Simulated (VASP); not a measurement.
Run report: Al$_{3}$GaN$_{4}$, geometry relaxation (part 4 of 4)

Continued. System: Al$_{3}$GaN$_{4}$ (8 atoms in the cell). Method: Kohn-Sham DFT of a periodic cell, LDA, VASP PAW LDA potentials, recommended, no spin polarisation (VASP 6.6.1); cutoff 300 eV, 4×3×4 k-mesh, Gaussian smearing of 0.02 eV. 

Geometry of the input (Å; fractional positions):
```
-3.1477  0.0000  0.0000
0.0000  5.4520  0.0000
1.5739  -2.7260  -5.0477
Ga 0.7504  0.4170  0.5007
Al 0.2504  0.9170  0.5007
Al 0.0004  0.3337  0.0007
Al 0.5004  0.8337  0.0007
N  0.5596  0.2263  0.1193
N  0.0596  0.7263  0.1193
N  0.8096  0.1430  0.6193
N  0.3096  0.6430  0.6193
```

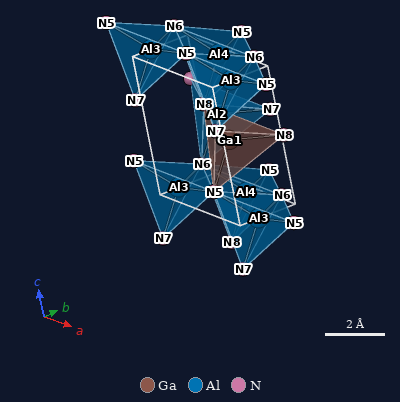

Fig. 1: The geometry at step 8, counting from 0 (polyhedral view of the cell of the calculation, seen slightly off an axis; polyhedra are completed across the faces of the cell; atoms are numbered from 1 in the order of the input).

Parts of OUTCAR, continued:
```
 k-point     3 :       0.5000    0.0000    0.0000
  band No.  band energies     occupation
      1      -7.8599      2.00000
      2      -7.4073      2.00000
      3      -7.2704      2.00000
      4      -6.5328      2.00000
      5      -6.2515      2.00000
      6      -6.1868      2.00000
      7      -5.7169      2.00000
      8      -5.2513      2.00000
      9      -4.8644      2.00000
     10       0.7075      2.00000
     11       1.3250      2.00000
     12       1.5268      2.00000
     13       1.6129      2.00000
     14       2.8091      2.00000
     15       3.0826      2.00000
     16       3.6871      2.00000
     17       3.8937      2.00000
     18       4.2294      2.00000
     19       4.2751      2.00000
     20       5.4496      2.00000
     21       5.6127      2.00000
     22      12.7947      0.00000
     23      12.8238      0.00000
     24      13.9497      0.00000
     25      14.1344      0.00000
     26      15.2456      0.00000

 k-point     4 :       0.0000    0.3333    0.0000
  band No.  band energies     occupation
      1      -8.8560      2.00000
      2      -7.9300      2.00000
      3      -7.4967      2.00000
      4      -7.0451      2.00000
      5      -6.3377      2.00000
      6      -6.2330      2.00000
      7      -6.1106      2.00000
      8      -5.6005      2.00000
      9      -5.4709      2.00000
     10       0.5325      2.00000
     11       1.1273      2.00000
     12       2.0050      2.00000
     13       3.6903      2.00000
     14       4.1844      2.00000
     15       4.7379      2.00000
     16       4.8334      2.00000
     17       5.1788      2.00000
     18       5.4598      2.00000
     19       5.5235      2.00000
     20       6.2220      2.00000
     21       6.3453      2.00000
     22      12.2440      0.00000
     23      12.3527      0.00000
     24      13.0325      0.00000
     25      14.3604      0.00000
     26      15.6796      0.00000

 k-point     5 :       0.2500    0.3333    0.0000
  band No.  band energies     occupation
      1      -8.2245      2.00000
      2      -7.7663      2.00000
      3      -7.3805      2.00000
      4      -6.8432      2.00000
      5      -6.2257      2.00000
      6      -6.1925      2.00000
      7      -6.1702      2.00000
      8      -5.5166      2.00000
      9      -5.1193      2.00000
     10       1.0705      2.00000
     11       1.5110      2.00000
     12       1.8009      2.00000
     13       2.6845      2.00000
     14       3.2812      2.00000
     15       3.4810      2.00000
     16       3.6008      2.00000
     17       4.6064      2.00000
     18       4.9006      2.00000
     19       5.5132      2.00000
     20       5.7427      2.00000
     21       5.8902      2.00000
     22      12.5559      0.00000
     23      12.8966      0.00000
     24      13.8342      0.00000
     25      13.9714      0.00000
     26      14.9402      0.00000

 [... the levels of 11 k-points are left out ...]

 k-point    17 :       0.0000    0.3333    0.5000
  band No.  band energies     occupation
      1      -8.5922      2.00000
      2      -8.0127      2.00000
      3      -7.7646      2.00000
      4      -7.0124      2.00000
      5      -6.3380      2.00000
      6      -6.2340      2.00000
      7      -6.1101      2.00000
      8      -5.8921      2.00000
      9      -5.2655      2.00000
     10       1.0733      2.00000
     11       1.6131      2.00000
     12       2.2169      2.00000
     13       2.8724      2.00000
     14       3.9682      2.00000
     15       4.5022      2.00000
     16       4.6128      2.00000
     17       5.3896      2.00000
     18       5.5759      2.00000
     19       5.8049      2.00000
     20       5.9120      2.00000
     21       6.1256      2.00000
     22      12.3103      0.00000
     23      12.8775      0.00000
     24      13.5163      0.00000
     25      14.2965      0.00000
     26      14.8002      0.00000

------------------------ aborting loop because EDIFF is reached ----------------------------------------

  FORCE on cell =-STRESS in cart. coord.  units (eV):
  Direction    XX          YY          ZZ          XY          YZ          ZX
  --------------------------------------------------------------------------------------
  -------------------------------------------------------------------------------------
  Total       -0.0041207      0.0086041      0.0005120     -0.0000000     -0.0048691      0.0000000
  in kB       -0.0845285      0.1764945      0.0105033     -0.0000000     -0.0998793      0.0000000
  external PRESSURE =       0.0341564 kB  Pullay stress =       0.0000000 kB

 VOLUME and BASIS-vectors are now :
 -----------------------------------------------------------------------------
  energy-cutoff  :      300.00
  volume of cell :       78.11
      direct lattice vectors                 reciprocal lattice vectors
    -3.043597002 -0.000000000  0.000000000    -0.328558610  0.000006005 -0.102460009
     0.000000000  5.258718604  0.000308203    -0.000000000  0.190166399 -0.102471069
     1.521798496 -2.629643098 -4.880106806    -0.000000000  0.000012010 -0.204920020

 POSITION                                       TOTAL-FORCE (eV/Angst)
 -----------------------------------------------------------------------------------
     -1.52180      0.87984     -2.43216        -0.000000      0.000504     -0.001170
      0.00000      3.50467     -2.44540         0.000000     -0.001407      0.002615
     -1.52180     -0.87211     -4.87222        -0.000000     -0.001372     -0.001827
     -1.52180      4.37580     -0.01983        -0.000000      0.002103     -0.000065
     -1.52180      0.88230     -0.53878         0.000000     -0.000707      0.002392
      0.00000      3.50292     -0.59120        -0.000000     -0.002243     -0.002902
     -1.52180     -0.90824     -3.02437         0.000000      0.001932      0.001489
     -0.00000      1.78063     -3.05751        -0.000000      0.001190     -0.000532
 -----------------------------------------------------------------------------------
    total drift:                               -0.000023      0.001104     -0.002006

  FREE ENERGIE OF THE ION-ELECTRON SYSTEM (eV)
  ---------------------------------------------------
  free  energy   TOTEN  =       -63.8378072348 eV

  energy  without entropy=      -63.8378072348  energy(sigma->0) =      -63.83780723

 reached required accuracy - stopping structural energy minimisation
```

CONTCAR:
```
Al3GaN4
   1.00000000000000
    -3.0435970019543905   -0.0000000000001810    0.0000000001044504
     0.0000000000003125    5.2587186037422295    0.0003082029872074
     1.5217984963102094   -2.6296430975914604   -4.8801068061442407
  Ga              Al              N
     1     3     4
Direct
     0.7492044590184077    0.4165417540485938    0.4984089380365859
     0.2505763262560414    0.9170519211695349    0.5011526725119015
     0.9992021289112943    0.3334157736262203    0.9984042378226035
     0.5020581154961350    0.8341620221546149    0.0041162109923607
     0.5552090581709093    0.2229944318928884    0.1104181163400169
     0.0605949576388737    0.7267175453183757    0.1211899352778540
     0.8098719927670116    0.1371949575109153    0.6197439855346929
     0.3132829517413357    0.6519215842788511    0.6265659034839747

  0.00000000E+00  0.00000000E+00  0.00000000E+00
  0.00000000E+00  0.00000000E+00  0.00000000E+00
  0.00000000E+00  0.00000000E+00  0.00000000E+00
  0.00000000E+00  0.00000000E+00  0.00000000E+00
  0.00000000E+00  0.00000000E+00  0.00000000E+00
  0.00000000E+00  0.00000000E+00  0.00000000E+00
  0.00000000E+00  0.00000000E+00  0.00000000E+00
  0.00000000E+00  0.00000000E+00  0.00000000E+00
```

Trajectory as extended XYZ (Å, eV, eV/Å), 17 frames, from step=0 to step=16:
```
8
Lattice="-3.1477 0.0000 0.0000 0.0000 5.4520 0.0000 1.5739 -2.7260 -5.0477" Properties=species:S:1:pos:R:3:forces:R:3 step=0 energy=-62.99251
Ga   -1.5739    0.9087   -2.5274    0.0000  -0.0260   0.1106
Al    0.0000    3.6347   -2.5274    0.0000   0.0511   0.0868
Al    0.0000    1.8173   -0.0036    0.0000   0.0368  -0.0116
Al   -1.5739    4.5434   -0.0036    0.0000  -0.0555  -0.0494
N    -1.5739    0.9087   -0.6021    0.0000   0.0071   0.8897
N     0.0000    3.6347   -0.6021    0.0000   0.0177  -0.0518
N    -1.5739   -0.9087   -3.1260    0.0000  -0.8850  -0.3309
N     0.0000    1.8173   -3.1260    0.0000   0.8538  -0.6434
8
Lattice="-2.8645 -0.0000 0.0000 0.0000 4.9543 0.0011 1.4323 -2.4782 -4.6105" Properties=species:S:1:pos:R:3:forces:R:3 step=1 energy=-61.23682
Ga   -1.4323    0.8240   -2.3032    0.0000  -0.1650   0.1870
Al    0.0000    3.3046   -2.3037    0.0000   0.2002   0.1174
Al    0.0000    1.6530   -0.0034    0.0000   0.0920   0.0666
Al   -1.4323    4.1261   -0.0045    0.0000  -0.1541  -0.3329
N    -1.4323    0.8259   -0.5105    0.0000   0.0779  -0.0143
N     0.0000    3.3035   -0.5514    0.0000  -0.0110  -0.0723
N    -1.4323   -0.8652   -2.8697    0.0000   0.1303   0.1089
N     0.0000    1.6882   -2.8829    0.0000  -0.1704  -0.0606
8
Lattice="-3.0443 -0.0000 0.0000 0.0000 5.2702 0.0004 1.5221 -2.6355 -4.8880" Properties=species:S:1:pos:R:3:forces:R:3 step=2 energy=-63.80524
Ga   -1.5221    0.8778   -2.4457    0.0000  -0.0290   0.1034
Al    0.0000    3.5140   -2.4459    0.0000   0.0440   0.0294
Al    0.0000    1.7573   -0.0035    0.0000   0.0166   0.0275
Al   -1.5221    4.3911   -0.0038    0.0000  -0.0434  -0.0803
N    -1.5221    0.8784   -0.5703    0.0000   0.0212   0.7288
N     0.0000    3.5137   -0.5835    0.0000   0.0094  -0.0508
N    -1.5221   -0.8911   -3.0317    0.0000  -0.6973  -0.2256
N     0.0000    1.7685   -3.0360    0.0000   0.6786  -0.5324
8
Lattice="-3.0390 -0.0000 0.0000 0.0000 5.2610 0.0004 1.5195 -2.6309 -4.8799" Properties=species:S:1:pos:R:3:forces:R:3 step=3 energy=-63.80777
Ga   -1.5195    0.8762   -2.4416    0.0000  -0.0303   0.1033
Al    0.0000    3.5079   -2.4417    0.0000   0.0448   0.0277
Al    0.0000    1.7542   -0.0035    0.0000   0.0163   0.0296
Al   -1.5195    4.3833   -0.0039    0.0000  -0.0437  -0.0834
N    -1.5195    0.8769   -0.5686    0.0000   0.0222   0.7141
N     0.0000    3.5075   -0.5826    0.0000   0.0088  -0.0508
N    -1.5195   -0.8903   -3.0270    0.0000  -0.6806  -0.2177
N     0.0000    1.7662   -3.0315    0.0000   0.6625  -0.5226
8
Lattice="-3.0369 -0.0000 0.0000 0.0000 5.2572 0.0004 1.5184 -2.6290 -4.8765" Properties=species:S:1:pos:R:3:forces:R:3 step=4 energy=-63.80761
Ga   -1.5184    0.8756   -2.4398    0.0000  -0.0309   0.1034
Al    0.0000    3.5054   -2.4400    0.0000   0.0452   0.0270
Al    0.0000    1.7529   -0.0035    0.0000   0.0163   0.0304
Al   -1.5184    4.3801   -0.0039    0.0000  -0.0439  -0.0848
N    -1.5184    0.8763   -0.5678    0.0000   0.0227   0.7078
N     0.0000    3.5050   -0.5822    0.0000   0.0085  -0.0509
N    -1.5184   -0.8900   -3.0250    0.0000  -0.6735  -0.2144
N     0.0000    1.7652   -3.0296    0.0000   0.6557  -0.5185
8
Lattice="-3.0408 -0.0000 0.0000 0.0000 5.2594 0.0006 1.5204 -2.6302 -4.8742" Properties=species:S:1:pos:R:3:forces:R:3 step=5 energy=-63.83047
Ga   -1.5204    0.8746   -2.4341    0.0000  -0.0129  -0.0076
Al    0.0000    3.5088   -2.4374    0.0000   0.0529   0.0118
Al    0.0000    1.7544   -0.0022    0.0000   0.0538   0.0396
Al   -1.5204    4.3800   -0.0074    0.0000  -0.0628  -0.1712
N    -1.5204    0.8776   -0.5362    0.0000   0.0423  -0.2155
N     0.0000    3.5069   -0.5840    0.0000  -0.0297  -0.0200
N    -1.5204   -0.9204   -3.0331    0.0000   0.3041   0.1862
N     0.0000    1.7950   -3.0510    0.0000  -0.3478   0.1768
8
Lattice="-3.0397 -0.0000 0.0000 0.0000 5.2588 0.0005 1.5198 -2.6299 -4.8748" Properties=species:S:1:pos:R:3:forces:R:3 step=6 energy=-63.83495
Ga   -1.5198    0.8749   -2.4357    0.0000  -0.0234   0.0268
Al    0.0000    3.5078   -2.4382    0.0000   0.0483   0.0142
Al    0.0000    1.7540   -0.0026    0.0000   0.0425   0.0381
Al   -1.5198    4.3801   -0.0064    0.0000  -0.0565  -0.1432
N    -1.5198    0.8772   -0.5454    0.0000   0.0365   0.0450
N     0.0000    3.5063   -0.5835    0.0000  -0.0185  -0.0293
N    -1.5198   -0.9115   -3.0308    0.0000   0.0311   0.0725
N     0.0000    1.7863   -3.0448    0.0000  -0.0601  -0.0242
8
Lattice="-3.0453 -0.0000 0.0000 0.0000 5.2662 0.0011 1.5227 -2.6341 -4.8870" Properties=species:S:1:pos:R:3:forces:R:3 step=7 energy=-63.83562
Ga   -1.5227    0.8749   -2.4405    0.0000   0.0580   0.0363
Al    0.0000    3.5145   -2.4431    0.0000  -0.0647  -0.0327
Al    0.0000    1.7582   -0.0008    0.0000  -0.0129   0.0609
Al   -1.5227    4.3840   -0.0117    0.0000   0.0097   0.0109
N    -1.5227    0.8799   -0.5444    0.0000   0.0197   0.0123
N     0.0000    3.5105   -0.5857    0.0000  -0.0113  -0.0506
N    -1.5227   -0.9123   -3.0355    0.0000   0.0148   0.0236
N     0.0000    1.7865   -3.0533    0.0000  -0.0133  -0.0607
8
Lattice="-3.0431 -0.0000 0.0000 0.0000 5.2632 0.0009 1.5215 -2.6324 -4.8821" Properties=species:S:1:pos:R:3:forces:R:3 step=8 energy=-63.83618
Ga   -1.5215    0.8749   -2.4386    0.0000   0.0245   0.0338
Al    0.0000    3.5118   -2.4411    0.0000  -0.0197  -0.0141
Al    0.0000    1.7565   -0.0015    0.0000   0.0095   0.0518
Al   -1.5215    4.3824   -0.0096    0.0000  -0.0167  -0.0504
N    -1.5215    0.8788   -0.5448    0.0000   0.0266   0.0249
N     0.0000    3.5088   -0.5848    0.0000  -0.0141  -0.0422
N    -1.5215   -0.9120   -3.0336    0.0000   0.0217   0.0429
N     0.0000    1.7864   -3.0499    0.0000  -0.0318  -0.0467
8
Lattice="-3.0430 -0.0000 0.0000 0.0000 5.2608 0.0011 1.5215 -2.6314 -4.8812" Properties=species:S:1:pos:R:3:forces:R:3 step=9 energy=-63.83689
Ga   -1.5215    0.8750   -2.4365    0.0000   0.0447   0.0220
Al    0.0000    3.5097   -2.4409    0.0000  -0.0449  -0.0379
Al   -1.5215   -0.8750   -4.8805    0.0000  -0.0022   0.0430
Al   -1.5215    4.3793   -0.0125    0.0000   0.0007  -0.0116
N    -1.5215    0.8797   -0.5433    0.0000   0.0154   0.0257
N     0.0000    3.5065   -0.5864    0.0000  -0.0094  -0.0255
N    -1.5215   -0.9107   -3.0308    0.0000   0.0016   0.0259
N     0.0000    1.7838   -3.0512    0.0000  -0.0058  -0.0416
8
Lattice="-3.0430 -0.0000 0.0000 0.0000 5.2575 0.0014 1.5215 -2.6301 -4.8800" Properties=species:S:1:pos:R:3:forces:R:3 step=10 energy=-63.83724
Ga   -1.5215    0.8753   -2.4338    0.0000   0.0714   0.0076
Al    0.0000    3.5071   -2.4405    0.0000  -0.0782  -0.0699
Al   -1.5215   -0.8738   -4.8762    0.0000  -0.0174   0.0312
Al   -1.5215    4.3751   -0.0164    0.0000   0.0240   0.0392
N    -1.5215    0.8808   -0.5412    0.0000   0.0005   0.0268
N     0.0000    3.5034   -0.5884    0.0000  -0.0033  -0.0032
N    -1.5215   -0.9090   -3.0271    0.0000  -0.0252   0.0034
N     0.0000    1.7804   -3.0528    0.0000   0.0283  -0.0350
8
Lattice="-3.0438 -0.0000 0.0000 0.0000 5.2577 0.0012 1.5219 -2.6300 -4.8802" Properties=species:S:1:pos:R:3:forces:R:3 step=11 energy=-63.83768
Ga   -1.5219    0.8775   -2.4328    0.0000   0.0298   0.0015
Al    0.0000    3.5052   -2.4426    0.0000  -0.0327  -0.0369
Al   -1.5219   -0.8735   -4.8741    0.0000   0.0012   0.0169
Al   -1.5219    4.3750   -0.0177    0.0000   0.0098   0.0116
N    -1.5219    0.8818   -0.5397    0.0000  -0.0050   0.0093
N     0.0000    3.5030   -0.5899    0.0000  -0.0051   0.0066
N    -1.5219   -0.9088   -3.0257    0.0000  -0.0096   0.0030
N     0.0000    1.7802   -3.0552    0.0000   0.0115  -0.0119
8
Lattice="-3.0443 -0.0000 0.0000 0.0000 5.2578 0.0011 1.5221 -2.6299 -4.8802" Properties=species:S:1:pos:R:3:forces:R:3 step=12 energy=-63.83778
Ga   -1.5221    0.8790   -2.4321    0.0000   0.0023  -0.0026
Al    0.0000    3.5040   -2.4441    0.0000  -0.0022  -0.0149
Al   -1.5221   -0.8734   -4.8728    0.0000   0.0137   0.0073
Al   -1.5221    4.3750   -0.0186    0.0000   0.0004  -0.0068
N    -1.5221    0.8824   -0.5387    0.0000  -0.0086  -0.0022
N     0.0000    3.5027   -0.5909    0.0000  -0.0064   0.0130
N    -1.5221   -0.9087   -3.0247    0.0000   0.0006   0.0029
N     0.0000    1.7800   -3.0568    0.0000   0.0002   0.0034
8
Lattice="-3.0443 -0.0000 0.0000 0.0000 5.2578 0.0011 1.5222 -2.6299 -4.8803" Properties=species:S:1:pos:R:3:forces:R:3 step=13 energy=-63.83778
Ga   -1.5222    0.8792   -2.4320    0.0000  -0.0005  -0.0030
Al    0.0000    3.5039   -2.4442    0.0000   0.0012  -0.0124
Al   -1.5222   -0.8734   -4.8726    0.0000   0.0151   0.0062
Al   -1.5222    4.3750   -0.0188    0.0000  -0.0007  -0.0089
N    -1.5222    0.8825   -0.5386    0.0000  -0.0088  -0.0031
N     0.0000    3.5027   -0.5910    0.0000  -0.0068   0.0133
N    -1.5222   -0.9087   -3.0246    0.0000   0.0017   0.0032
N     0.0000    1.7800   -3.0570    0.0000  -0.0012   0.0046
8
Lattice="-3.0439 -0.0000 0.0000 0.0000 5.2581 0.0007 1.5219 -2.6297 -4.8805" Properties=species:S:1:pos:R:3:forces:R:3 step=14 energy=-63.83780
Ga   -1.5219    0.8795   -2.4323    0.0000  -0.0015   0.0028
Al    0.0000    3.5041   -2.4451    0.0000  -0.0008   0.0019
Al   -1.5219   -0.8727   -4.8727    0.0000   0.0048   0.0025
Al   -1.5219    4.3752   -0.0193    0.0000   0.0027  -0.0009
N    -1.5219    0.8824   -0.5387    0.0000  -0.0045  -0.0028
N     0.0000    3.5027   -0.5910    0.0000  -0.0047  -0.0013
N    -1.5219   -0.9085   -3.0246    0.0000   0.0038  -0.0001
N     0.0000    1.7802   -3.0574    0.0000   0.0003  -0.0021
8
Lattice="-3.0438 -0.0000 0.0000 0.0000 5.2582 0.0006 1.5219 -2.6297 -4.8806" Properties=species:S:1:pos:R:3:forces:R:3 step=15 energy=-63.83780
Ga   -1.5219    0.8796   -2.4324    0.0000  -0.0016   0.0040
Al    0.0000    3.5042   -2.4453    0.0000  -0.0013   0.0054
Al   -1.5219   -0.8725   -4.8727    0.0000   0.0022   0.0014
Al   -1.5219    4.3753   -0.0195    0.0000   0.0035   0.0009
N    -1.5219    0.8823   -0.5387    0.0000  -0.0034  -0.0026
N     0.0000    3.5027   -0.5910    0.0000  -0.0043  -0.0045
N    -1.5219   -0.9085   -3.0247    0.0000   0.0044  -0.0009
N     0.0000    1.7802   -3.0575    0.0000   0.0005  -0.0038
8
Lattice="-3.0436 -0.0000 0.0000 0.0000 5.2587 0.0003 1.5218 -2.6296 -4.8801" Properties=species:S:1:pos:R:3:forces:R:3 step=16 energy=-63.83781
Ga   -1.5218    0.8798   -2.4322    0.0000   0.0005  -0.0012
Al    0.0000    3.5047   -2.4454    0.0000  -0.0014   0.0026
Al   -1.5218   -0.8721   -4.8722    0.0000  -0.0014  -0.0018
Al   -1.5218    4.3758   -0.0198    0.0000   0.0021  -0.0001
N    -1.5218    0.8823   -0.5388    0.0000  -0.0007   0.0024
N     0.0000    3.5029   -0.5912    0.0000  -0.0022  -0.0029
N    -1.5218   -0.9082   -3.0244    0.0000   0.0019   0.0015
N     0.0000    1.7806   -3.0575    0.0000   0.0012  -0.0005
```

Results in brief:

| quantity | value |
| --- | --- |
| outcome | converged |
| space group (tolerance 0.01 Å) | Cm (8) |
| electrons treated | 42 |
| free energy | −63.8378 eV |
| Fermi energy | 6.750 eV |
| gap on the k-point mesh | 4.19 eV |
| pressure | 0.00 GPa |
| final volume | 78.11 Å³ |
| largest force (length of the vector) at the end | 0.004 eV/Å |
| final cell | a = 3.044 Å, b = 5.259 Å, c = 5.749 Å, α = 117.23°, β = 105.35°, γ = 90.00° |
| wall time | 61 s (CPU time 2 min) |
| peak memory | 0.14 GiB |

Remarks:

The volume changed by more than 5 % on the plane waves of the start, so the result carries a basis error; a second relaxation from the end is advised.

Hardware used: 2 MPI ranks of Intel Xeon 6975P-C (Granite Rapids). The host was shared with other jobs.

Follow-up:

There is a fault in the input of the VASP run above. ENCUT = 300 eV lies below the default cutoff (ENMAX) of the N potential. An incomplete basis shows most in the stress, where it acts as a false pressure (Pulay stress), and so also in a relaxed cell. The usual choice for stresses is about 1.3 times the largest ENMAX.

So the calculation was run again with this line in the INCAR, and nothing else changed:

```
ENCUT = 520
```

|  | first run | second run |
| --- | --- | --- |
| relaxed volume per atom (Å³) | 9.76 | 10.47 |
| relaxed length of the first cell vector (Å) | 3.044 | 3.111 |
| relaxed length of the second cell vector (Å) | 5.259 | 5.375 |
| relaxed length of the third cell vector (Å) | 5.749 | 5.890 |
| gap on the k mesh (eV) | 4.19 | 3.70 |

With the change the relaxed volume per atom grows by 0.71 Å³ (7.3 %) and the gap falls by 0.49 eV. As far as this setting goes, the second run's values are the better ones. The other settings and the input cell are as before, and weren't tested.

Both runs used VASP 6.6.1, the later one in a build with local bug fixes that don't change this comparison. The second took 190 s on one core of an Intel Xeon 6975P-C, on a shared host.

The run was launched with:

```sh
cat potpaw_LDA.64/Ga_d/POTCAR potpaw_LDA.64/Al/POTCAR potpaw_LDA.64/N/POTCAR > POTCAR
mpirun -np 2 vasp_std > vasp.out
```
